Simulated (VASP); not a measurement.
# Gap, carriers and strain in Cu2O, part 4 of 7

The runs below take Cu2O at its given cell and follow the band edges through several levels. The start is a cell from a database of measured crystal structures.

VASP 6.6.1, plane waves and PAW; the level of theory is named at each step.

So far, least gap on mesh and path (eV): step 3 (bands on a dense mesh) 0.491.

The database entry behind the starting cell differs from later determinations by our own check (0.1 to 0.3 % short, probably kX units), so it need not match the best structure at ambient conditions.

## 5. Dielectric tensor, Born charges and zone-centre modes (continued)

Level of this step: PBEsol; plane waves and PAW (Cu, O) (VASP).

Parts of OUTCAR (step 5):

```text
   NELECT =      56.0000    total number of electrons

 MACROSCOPIC STATIC DIELECTRIC TENSOR (including local field effects in DFT)
 ------------------------------------------------------
           9.969024    -0.000000     0.000000
          -0.000000     9.969024     0.000000
          -0.000000     0.000000     9.969024
 ------------------------------------------------------

 PIEZOELECTRIC TENSOR (including local field effects)  for field in x, y, z        (C/m^2)
          XX          YY          ZZ          XY          YZ          ZX
  --------------------------------------------------------------------------------
  x     0.00000     0.00000     0.00000    -0.00000     0.00000    -0.00000
  y     0.00000     0.00000     0.00000    -0.00000    -0.00000     0.00000
  z     0.00000     0.00000     0.00000     0.00000    -0.00000     0.00000

 BORN EFFECTIVE CHARGES (including local field effects) (in |e|, cummulative output)
 ---------------------------------------------------------------------------------
 ion    1
    1     0.85559     0.40120     0.40120
    2     0.40120     0.85559     0.40120
    3     0.40120     0.40120     0.85559
 ion    2
    1     0.85559    -0.40120    -0.40120
    2    -0.40120     0.85559     0.40120
    3    -0.40120     0.40120     0.85559
 ion    3
    1     0.85559     0.40120    -0.40120
    2     0.40120     0.85559    -0.40120
    3    -0.40120    -0.40120     0.85559
 ion    4
    1     0.85559    -0.40120     0.40120
    2    -0.40120     0.85559    -0.40120
    3     0.40120    -0.40120     0.85559
 ion    5
    1    -1.71118    -0.00000     0.00000
    2     0.00000    -1.71118    -0.00000
    3     0.00000     0.00000    -1.71118
 ion    6
    1    -1.71118    -0.00000    -0.00000
    2     0.00000    -1.71118    -0.00000
    3     0.00000     0.00000    -1.71118

 Eigenvectors and eigenvalues of the dynamical matrix
 ----------------------------------------------------

   1 f  =   19.009842 THz   119.442361 2PiTHz  634.100078 cm-1    78.618354 meV
             X         Y         Z           dx          dy          dz
      1.065000  1.065000  1.065000    -0.101373   -0.132624   -0.105839
      1.065000  3.195000  3.195000     0.152653   -0.174973   -0.148188
      3.195000  3.195000  1.065000    -0.101373   -0.132624    0.105839
      3.195000  1.065000  3.195000     0.152653   -0.174973    0.148188
      0.000000  0.000000  0.000000    -0.102040    0.612080   -0.000000
      2.130000  2.130000  2.130000    -0.102040    0.612080   -0.000000

   2 f  =   19.009842 THz   119.442361 2PiTHz  634.100078 cm-1    78.618354 meV
             X         Y         Z           dx          dy          dz
      1.065000  1.065000  1.065000    -0.128766   -0.128766   -0.155921
      1.065000  3.195000  3.195000     0.128766   -0.128766   -0.155921
      3.195000  3.195000  1.065000     0.128766    0.128766   -0.155921
      3.195000  1.065000  3.195000    -0.128766    0.128766   -0.155921
      0.000000  0.000000  0.000000    -0.000000    0.000000    0.620528
      2.130000  2.130000  2.130000    -0.000000    0.000000    0.620528

   3 f  =   19.009842 THz   119.442361 2PiTHz  634.100078 cm-1    78.618354 meV
             X         Y         Z           dx          dy          dz
      1.065000  1.065000  1.065000     0.174973    0.152653    0.148188
      1.065000  3.195000  3.195000     0.132624   -0.101373   -0.105839
      3.195000  3.195000  1.065000     0.174973    0.152653   -0.148188
      3.195000  1.065000  3.195000     0.132624   -0.101373    0.105839
      0.000000  0.000000  0.000000    -0.612080   -0.102040    0.000000
      2.130000  2.130000  2.130000    -0.612080   -0.102040   -0.000000

   4 f  =   15.483642 THz    97.286594 2PiTHz  516.478715 cm-1    64.035171 meV
             X         Y         Z           dx          dy          dz
      1.065000  1.065000  1.065000    -0.000000    0.000000   -0.000000
      1.065000  3.195000  3.195000     0.000000    0.000000   -0.000000
[...]
3.195000  1.065000  3.195000     0.352155   -0.344486   -0.009840
      0.000000  0.000000  0.000000     0.016820   -0.021555    0.240362
      2.130000  2.130000  2.130000     0.016820   -0.021555    0.240362

   9 f  =    4.436120 THz    27.872964 2PiTHz  147.973033 cm-1    18.346310 meV
             X         Y         Z           dx          dy          dz
      1.065000  1.065000  1.065000     0.265638   -0.273173   -0.102874
      1.065000  3.195000  3.195000    -0.161461    0.275907    0.446205
      3.195000  3.195000  1.065000     0.195229   -0.343582    0.089515
      3.195000  1.065000  3.195000    -0.091051    0.205497   -0.459564
      0.000000  0.000000  0.000000    -0.201703    0.131029    0.025865
      2.130000  2.130000  2.130000    -0.201703    0.131029    0.025865

  10 f  =    4.436120 THz    27.872964 2PiTHz  147.973033 cm-1    18.346310 meV
             X         Y         Z           dx          dy          dz
      1.065000  1.065000  1.065000     0.253075    0.140182    0.453279
      1.065000  3.195000  3.195000    -0.321507   -0.220496    0.092601
      3.195000  3.195000  1.065000     0.228950    0.116057   -0.457856
      3.195000  1.065000  3.195000    -0.297382   -0.244621   -0.097178
      0.000000  0.000000  0.000000     0.132494    0.202208    0.008862
      2.130000  2.130000  2.130000     0.132494    0.202208    0.008862

  11 f  =    2.478238 THz    15.571225 2PiTHz   82.665105 cm-1    10.249162 meV
             X         Y         Z           dx          dy          dz
      1.065000  1.065000  1.065000     0.344262    0.017903   -0.362165
      1.065000  3.195000  3.195000     0.344262   -0.017903    0.362165
      3.195000  3.195000  1.065000    -0.344262   -0.017903   -0.362165
      3.195000  1.065000  3.195000    -0.344262    0.017903    0.362165
      0.000000  0.000000  0.000000    -0.000000   -0.000000   -0.000000
      2.130000  2.130000  2.130000    -0.000000   -0.000000   -0.000000

  12 f  =    2.478238 THz    15.571225 2PiTHz   82.665105 cm-1    10.249162 meV
             X         Y         Z           dx          dy          dz
      1.065000  1.065000  1.065000    -0.219432    0.407856   -0.188423
      1.065000  3.195000  3.195000    -0.219432   -0.407856    0.188423
      3.195000  3.195000  1.065000     0.219432   -0.407856   -0.188423
      3.195000  1.065000  3.195000     0.219432    0.407856    0.188423
      0.000000  0.000000  0.000000     0.000000   -0.000000   -0.000000
      2.130000  2.130000  2.130000     0.000000   -0.000000   -0.000000

  13 f  =    2.137448 THz    13.429982 2PiTHz   71.297591 cm-1     8.839771 meV
             X         Y         Z           dx          dy          dz
      1.065000  1.065000  1.065000    -0.135479    0.025564    0.109915
      1.065000  3.195000  3.195000     0.135479   -0.309161    0.444640
      3.195000  3.195000  1.065000    -0.419076    0.309161   -0.109915
      3.195000  1.065000  3.195000     0.419076   -0.025564   -0.444640
      0.000000  0.000000  0.000000     0.000000    0.000000    0.000000
      2.130000  2.130000  2.130000     0.000000    0.000000    0.000000
    [... 43 further lines ...]
      0.000000  0.000000  0.000000     0.079935   -0.223522   -0.008506
      2.130000  2.130000  2.130000     0.079935   -0.223522   -0.008506

 MACROSCOPIC STATIC DIELECTRIC TENSOR IONIC CONTRIBUTION
 ------------------------------------------------------
           0.964268     0.000000    -0.000000
           0.000000     0.964268     0.000000
           0.000000     0.000000     0.964268
 ------------------------------------------------------

 ELASTIC MODULI CONTR FROM IONIC RELAXATION (kBar)
 Direction    XX          YY          ZZ          XY          YZ          ZX
 --------------------------------------------------------------------------------
 XX          -0.0000      0.0000      0.0000      0.0000     -0.0000      0.0000
 YY           0.0000     -0.0000      0.0000      0.0000      0.0000     -0.0000
 ZZ           0.0000      0.0000     -0.0000     -0.0000      0.0000      0.0000
 XY           0.0000      0.0000     -0.0000   -619.9136      0.0000     -0.0000
 YZ          -0.0000      0.0000      0.0000      0.0000   -619.9136      0.0000
 ZX           0.0000     -0.0000      0.0000     -0.0000      0.0000   -619.9136
 --------------------------------------------------------------------------------

 PIEZOELECTRIC TENSOR IONIC CONTR  for field in x, y, z        (C/m^2)
          XX          YY          ZZ          XY          YZ          ZX
  --------------------------------------------------------------------------------
  x    -0.00000     0.00000     0.00000    -0.00000    -0.00000     0.00000
  y     0.00000    -0.00000     0.00000     0.00000    -0.00000     0.00000
  z     0.00000     0.00000    -0.00000     0.00000    -0.00000     0.00000

[... 12 parts as in an earlier step ...]

[... 1 further part left out ...]
```

Energies printed during the response cycles are not total energies of the cell. With a direct gap this small, the dielectric response converges slowly with the mesh, so tensor and charges are uncertain; a mesh that holds the point of the least gap tends to give too large a tensor.

This step gave:

```
pressure of the cell           : -2.389 GPa
largest force of the cell      : 0 eV/Å
gap on the k-mesh              : 0.4910 eV
least direct gap on the k-mesh : 0.4910 eV
```

Electronic dielectric tensor with local fields:

```
9.97 0.00 0.00
0.00 9.97 0.00
0.00 0.00 9.97
```

Ionic part of the static dielectric tensor:

```
0.9643 0.0000 0.0000
0.0000 0.9643 0.0000
0.0000 0.0000 0.9643
```

Born effective charge (e), principal values of the symmetric part by kind of site:

| atom | atoms with these values | low | middle | high | mean |
| --- | --- | --- | --- | --- | --- |
| Cu1 | 4 | 0.45 | 0.45 | 1.66 | 0.86 |
| O5 | 2 | -1.71 | -1.71 | -1.71 | -1.71 |

In full for Cu1:

```
0.86 0.40 0.40
0.40 0.86 0.40
0.40 0.40 0.86
```

Infrared lines, with heights relative to the strongest:

| position (cm⁻¹) | lines merged | squared mode dipole, relative |
| --- | --- | --- |
| 71 | 3 | 0.0 |
| 83 | 2 | 0.0 |
| 148 | 3 | 2.4 |
| 351 | 1 | 0.0 |
| 516 | 3 | 0.0 |
| 634 | 3 | 100 |

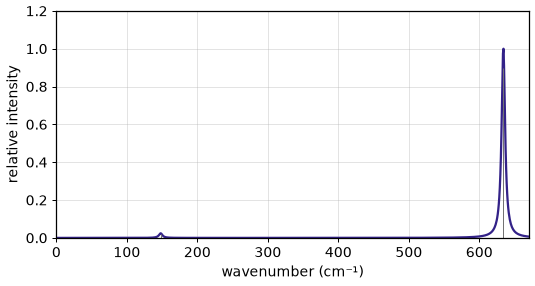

The infrared spectrum, broadened with Lorentzians of width 6 cm⁻¹; bars mark the lines.

Transverse limit, no LO-TO splitting. Modes at Γ, with each element's share of the kinetic energy:

| mode | frequency (cm⁻¹) | symmetry | IR | Cu % | O % |
| --- | --- | --- | --- | --- | --- |
| 1 | -0.6 | acoustic | 4.0e-7 | 89 | 11 |
| 2 | -0.6 | acoustic | 4.0e-7 | 89 | 11 |
| 3 | -0.6 | acoustic | 4.0e-7 | 89 | 11 |
| 4 | 71.3 | T2u | 3.0e-35 | 100 | 0 |
| 5 | 71.3 | T2u | 1.2e-34 | 100 | 0 |
| 6 | 71.3 | T2u | 9.7e-35 | 100 | 0 |
| 7 | 82.7 | Eu | 0 | 100 | 0 |
| 8 | 82.7 | Eu | 0 | 100 | 0 |
| 9 | 148.0 | T1u | 0.010 | 88 | 12 |
| 10 | 148.0 | T1u | 0.010 | 88 | 12 |
| 11 | 148.0 | T1u | 0.010 | 88 | 12 |
| 12 | 350.8 | A2u | 0 | 100 | 0 |
| 13 | 516.5 | T2g | 0 | 0 | 100 |
| 14 | 516.5 | T2g | 0 | 0 | 100 |
| 15 | 516.5 | T2g | 0 | 0 | 100 |
| 16 | 634.1 | T1u | 0.42 | 23 | 77 |
| 17 | 634.1 | T1u | 0.42 | 23 | 77 |
| 18 | 634.1 | T1u | 0.42 | 23 | 77 |

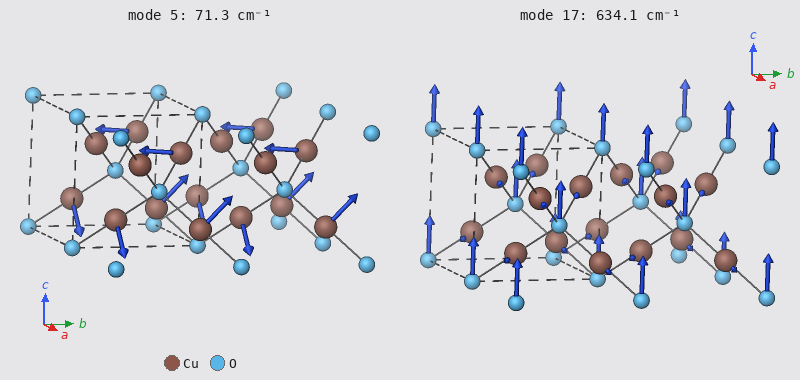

Displacement patterns of modes 5 and 17 at Γ; arrows are exaggerated. Bonds to atoms that aren't drawn are left out. 2×2×1 cells are drawn. Some periodic images of atoms are drawn too.

## 6. Bands on the mesh of the strain series

The unstrained gap is taken on the mesh of the strained cells, so that mesh errors cancel.

INCAR reads:

```
SYSTEM = Cu2O
PREC = Accurate
ENCUT = 520
EDIFF = 1E-06
NELM = 100
ISMEAR = 0
SIGMA = 0.02
LREAL = .FALSE.
ALGO = Normal
GGA = PS
NBANDS = 44
LORBIT = 11
LWAVE = .FALSE.
LCHARG = .FALSE.
KPAR = 4
ISIF = 2
```

POSCAR reads:

```
Cu2O
1.0
    4.2600000000      0.0000000000      0.0000000000
    0.0000000000      4.2600000000      0.0000000000
    0.0000000000      0.0000000000      4.2600000000
Cu O
4 2
Direct
    0.2500000000      0.2500000000      0.2500000000
    0.2500000000      0.7500000000      0.7500000000
    0.7500000000      0.7500000000      0.2500000000
    0.7500000000      0.2500000000      0.7500000000
    0.0000000000      0.0000000000      0.0000000000
    0.5000000000      0.5000000000      0.5000000000
```

KPOINTS reads:

```
Automatic mesh
0
Gamma
6 6 6
0 0 0
```

KPOINTS_OPT reads:

```
Line mode
16
Line-mode
Reciprocal
  0.00000000   0.00000000   0.00000000 GAMMA
  0.00000000   0.50000000   0.00000000 X

  0.00000000   0.50000000   0.00000000 X
  0.50000000   0.50000000   0.00000000 M

  0.50000000   0.50000000   0.00000000 M
  0.00000000   0.00000000   0.00000000 GAMMA

  0.00000000   0.00000000   0.00000000 GAMMA
  0.50000000   0.50000000   0.50000000 R

  0.50000000   0.50000000   0.50000000 R
  0.00000000   0.50000000   0.00000000 X

  0.50000000   0.50000000   0.00000000 M
  0.50000000   0.50000000   0.50000000 R
```

The projector-augmented-wave data sets are Cu and O (PBE family, release 64).

Command:

```console
> mpirun -np 4 vasp_std
```

What it wrote:

```text
[... set-up lines as in an earlier step ...]
 entering main loop
       N       E                     dE             d eps       ncg     rms          rms(c)
DAV:   1     0.552459172906E+03    0.55246E+03   -0.23683E+04  1784   0.199E+03
DAV:   2     0.629478418042E+02   -0.48951E+03   -0.45208E+03  1768   0.412E+02
DAV:   3    -0.304757856643E+02   -0.93424E+02   -0.86734E+02  1896   0.190E+02
DAV:   4    -0.361589890338E+02   -0.56832E+01   -0.55987E+01  2396   0.565E+01
DAV:   5    -0.362324215678E+02   -0.73433E-01   -0.73383E-01  2292   0.685E+00    0.193E+01
DAV:   6    -0.339505433155E+02    0.22819E+01   -0.43885E+01  2244   0.122E+02    0.136E+01
DAV:   7    -0.299480860592E+02    0.40025E+01   -0.12854E+01  2372   0.796E+01    0.281E+00
DAV:   8    -0.299645168810E+02   -0.16431E-01   -0.95803E-01  2460   0.604E+00    0.153E+00
DAV:   9    -0.299362859418E+02    0.28231E-01   -0.56133E-02  2224   0.268E+00    0.538E-01
DAV:  10    -0.299318094768E+02    0.44765E-02   -0.18272E-02  2432   0.199E+00    0.164E-01
DAV:  11    -0.299316117117E+02    0.19777E-03   -0.17460E-03  2576   0.482E-01    0.615E-02
DAV:  12    -0.299315504516E+02    0.61260E-04   -0.24054E-04  2432   0.168E-01    0.153E-02
DAV:  13    -0.299315511969E+02   -0.74529E-06   -0.51787E-05  2448   0.894E-02    0.622E-03
DAV:  14    -0.299315509701E+02    0.22679E-06   -0.44395E-06  1764   0.308E-02
   1 F= -.29931551E+02 E0= -.29931551E+02  d E =-.697968E-32
 Start KPOINTS_OPT (optional k-point list driver)
k-point batch [1-20\96]
       N       E                     dE             ncg
DAV:   1     0.118292295322E+05   -0.40015E+04     1800
DAV:   2     0.241764953946E+04   -0.94116E+04     1768
DAV:   3     0.602596059001E+03   -0.18151E+04     1888
DAV:   4     0.490567731024E+03   -0.11203E+03     2360
DAV:   5     0.488945814657E+03   -0.16219E+01     2148
DAV:   6     0.488908948443E+03   -0.36866E-01     2304
DAV:   7     0.488907619081E+03   -0.13294E-02     2248
DAV:   8     0.488907559002E+03   -0.60079E-04     2024
DAV:   9     0.488907555724E+03   -0.32778E-05     1604
DAV:  10     0.488907555381E+03   -0.34342E-06     1216
[...]
k-point batch [81-96\96]
       N       E                     dE             ncg
DAV:   1     0.147940042242E+05   -0.21056E+05     1416
DAV:   2     0.716179998436E+04   -0.76322E+04     1408
DAV:   3     0.572270719778E+04   -0.14391E+04     1504
DAV:   4     0.564248126107E+04   -0.80226E+02     1812
DAV:   5     0.564134118915E+04   -0.11401E+01     1720
DAV:   6     0.564131520594E+04   -0.25983E-01     1720
DAV:   7     0.564131409962E+04   -0.11063E-02     1728
DAV:   8     0.564131404256E+04   -0.57057E-04     1576
DAV:   9     0.564131403943E+04   -0.31254E-05     1312
DAV:  10     0.564131403911E+04   -0.32022E-06      960
```

Elapsed: 31 s, on 4 MPI ranks of AMD EPYC 9R45, shared host; peak memory 0.87 GiB.

OUTCAR, selected parts (step 6):

```text
   k-points           NKPTS =     20   k-points in BZ     NKDIM =     20   number of bands    NBANDS=     44

   NELECT =      56.0000    total number of electrons

 E-fermi :   4.7711

 k-point     1 :       0.0000    0.0000    0.0000
  band No.  band energies     occupation
    ...
     24       3.0394      2.00000
     25       3.0394      2.00000
     26       4.6095      2.00000
     27       4.6095      2.00000
     28       4.6095      2.00000
     29       5.1005      0.00000
     30       5.7864      0.00000
     31       5.7864      0.00000
     32      12.5046      0.00000
     33      12.5046      0.00000
    ...

  Total       -1.1118197     -1.1118197     -1.1118197      0.0000000     -0.0000000      0.0000000
  in kB      -23.0417861    -23.0417861    -23.0417861      0.0000000     -0.0000000      0.0000000
  external PRESSURE =     -23.0417861 kB  Pullay stress =       0.0000000 kB

 POSITION                                       TOTAL-FORCE (eV/Angst)
 -----------------------------------------------------------------------------------
      1.06500      1.06500      1.06500        -0.000000     -0.000000      0.000000
      1.06500      3.19500      3.19500         0.000000      0.000000      0.000000
      3.19500      3.19500      1.06500        -0.000000     -0.000000      0.000000
      3.19500      1.06500      3.19500         0.000000      0.000000     -0.000000
      0.00000      0.00000      0.00000         0.000000     -0.000000     -0.000000
      2.13000      2.13000      2.13000         0.000000     -0.000000     -0.000000
 -----------------------------------------------------------------------------------
    total drift:                               -0.000000      0.000000      0.000000

  FREE ENERGIE OF THE ION-ELECTRON SYSTEM (eV)
  ---------------------------------------------------
  free  energy   TOTEN  =       -29.9315509701 eV

  energy  without entropy=      -29.9315509701  energy(sigma->0) =      -29.93155097

[... 9 parts as in an earlier step ...]

[... 7 further parts left out ...]
```

This step gave:

```yaml
scf_cycles: 14
bands: 44
fermi_energy: 4.771 eV
pressure: -2.304 GPa
```

Electronic bands along the path, in eV, zero at the valence-band top; v1 is the highest filled band, c1 the lowest empty one:

| point | v4 | v3 | v2 | v1 | c1 | c2 | c3 | c4 |
| --- | --- | --- | --- | --- | --- | --- | --- | --- |
| Γ | -1.57 | 0.00 | 0.00 | 0.00 | 0.49 | 1.18 | 1.18 | 7.89 |
| X | -1.19 | -1.19 | -0.40 | -0.40 | 2.23 | 2.23 | 4.18 | 4.18 |
| M | -1.20 | -1.20 | -0.66 | -0.66 | 1.86 | 1.86 | 3.82 | 3.82 |
| Γ | -1.57 | 0.00 | 0.00 | 0.00 | 0.49 | 1.18 | 1.18 | 7.89 |
| R | -1.02 | -0.57 | -0.57 | -0.57 | 2.40 | 2.40 | 2.40 | 4.85 |
| X | -1.19 | -1.19 | -0.40 | -0.40 | 2.23 | 2.23 | 4.18 | 4.18 |
| jump to M | -1.20 | -1.20 | -0.66 | -0.66 | 1.86 | 1.86 | 3.82 | 3.82 |
| R | -1.02 | -0.57 | -0.57 | -0.57 | 2.40 | 2.40 | 2.40 | 4.85 |

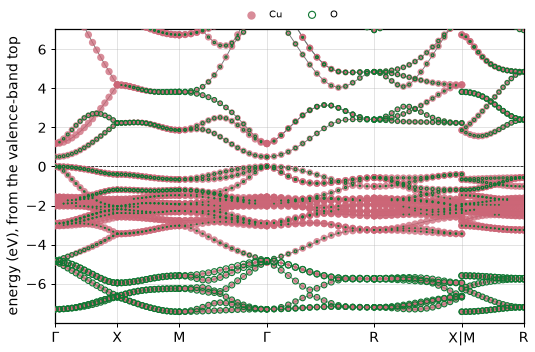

Electronic bands along the path; dots are coloured as in the legend, and their area grows with the weight.

On this path the gap is direct, 0.49 eV, with the valence top at Γ and the conduction bottom at Γ.

## Rerun: LASPH was left off and too coarse a k mesh for the dielectric tensor

The input of the phonon run of Cu2O at PBEsol doesn't set LASPH, which is off by default. Inside the PAW spheres, exchange and correlation then miss part of what the density's non-spherical shape contributes. That usually matters most for d and f shells, such as those of Cu, and VASP doesn't warn of it.

The dielectric tensor of the same run comes from a 6×6×6 mesh. It converges far more slowly with the k mesh than the energy does, because the transitions with the least energy weigh most and often lie in a small part of the zone. VASP doesn't warn of that, so only denser meshes can show it.

The rerun turns LASPH on and has a denser mesh (without the modes, to save time). Changes to INCAR:

```diff
-IBRION = 8
+LASPH = .TRUE.
```

KPOINTS:

```
Automatic mesh
0
Gamma
18 18 18
0 0 0
```

VASP rounds the bands to 36 for these ranks. Before and after:

| run | LASPH | k mesh | ε∞ xx | Born charge xx of the first O (e) | wall time |
| --- | --- | --- | --- | --- | --- |
| first run | off | 6×6×6 | 9.969 | -1.711 | 3.1 min |
| the same again | off | 6×6×6 | 9.969 | -1.711 | 87 s |
| test | on | 9×9×9 | 9.402 | -1.661 | 1.8 min |
| test | on | 12×12×12 | 9.286 | -1.652 | 3.6 min |
| rerun | on | 18×18×18 | 9.247 | -1.650 | 8.7 min |

The last two rows agree within 0.039 in ε∞ and 0.003 e, so these results are converged in these settings to about that. The first run was on 4 MPI ranks of AMD EPYC 9R45 (Zen 5), shared host. The new runs used another build of VASP 6.6.1, on 16 MPI ranks of AMD EPYC (Zen 4) in a virtual machine, shared host.

ε∞ xx goes from 9.969 to 9.247 (-7.2 %) and the Born charge xx of the first O goes from -1.711 to -1.650 e (-3.6 %). These values supersede the first ones. Other numbers and conclusions above still rest on the first settings, and may be off too.

(Continued in part 5 of 7.)

[Lines on the potential files, build, host, timing and source positions are cut from VASP's logs without a mark.]

[Logs are printed without paths, hosts, clocks, repeated set-up lines and the standing remarks that a program may print on its own settings, such as how far it seeks lower states.]

[Hosts, paths, dates, database ids (printed as entryN), source tags and the programs' standing remarks are cut or masked in the printed files.]

[In band tables of VASP the shares of atoms and orbitals are scaled to a sum of 1 inside the atoms' spheres.]
